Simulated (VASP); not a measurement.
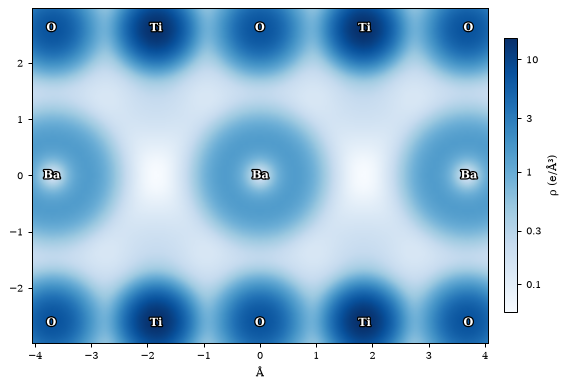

BaTiO3. Valence pseudo-density on the (101̄) plane of the conventional cell.

Space group Pm-3m; a generated structure, not necessarily the stable one; computed pressure about −52 GPa in this cell.

These are results of Kohn-Sham DFT of a periodic cell, PBE, VASP PAW PBE potentials, recommended (VASP 6.6.1), not measurements.

Core electrons are frozen (PAW), and the valence fields are smoothed inside the atomic spheres.

Interpret the plot.

- The section cuts through Ba, Ti and O sites.
- Ti–O (1.85 Å): the density is about 0.89 e/Å³ at the midpoint.
- Ba–O (2.62 Å): ρ at the midpoint is about 0.31 e/Å³, with its minimum of 0.25 e/Å³ about 1.5 Å from Ba.
- Between the atoms the lowest density in this plane is 0.06 e/Å³.

Does the calculation make it a metal, or give it a gap?

It is gapped, with a Kohn–Sham gap of 2.2 eV on the k-point mesh (the band edges may lie off the mesh, which would make the gap smaller).

The VASP run behind this (5 atoms in its input) took 4.4 s on 2 MPI ranks of Intel Xeon 6975P-C (Granite Rapids). Command: `mpirun -np 2 vasp_std > vasp.out`. The host was shared with other jobs, which can slow a run.

A second look at the settings:

There is a fault in the input of the VASP run above. ENCUT = 230 eV lies below the default cutoff (ENMAX) of the O potential. An incomplete basis shows most in the stress, where it acts as a false pressure (Pulay stress), and so also in a relaxed cell. The usual choice for stresses is about 1.3 times the largest ENMAX.

So the calculation was run again with this line in the INCAR, all else as before:

```
ENCUT = 520
```

|  | first run | second run |
| --- | --- | --- |
| pressure (GPa) | -52.02 | 71.82 |
| gap on the k mesh (eV) | 2.22 | 1.97 |

With the change the pressure rises by 123.84 GPa and the gap falls by 0.25 eV. As far as this setting goes, the second run's values are the better ones. The other settings and the input cell are as before, and weren't tested.

Both runs used VASP 6.6.1, the later one in a build with local bug fixes that don't change this comparison. The second took 26 s on one core of an Intel Xeon 6975P-C, on a shared host.
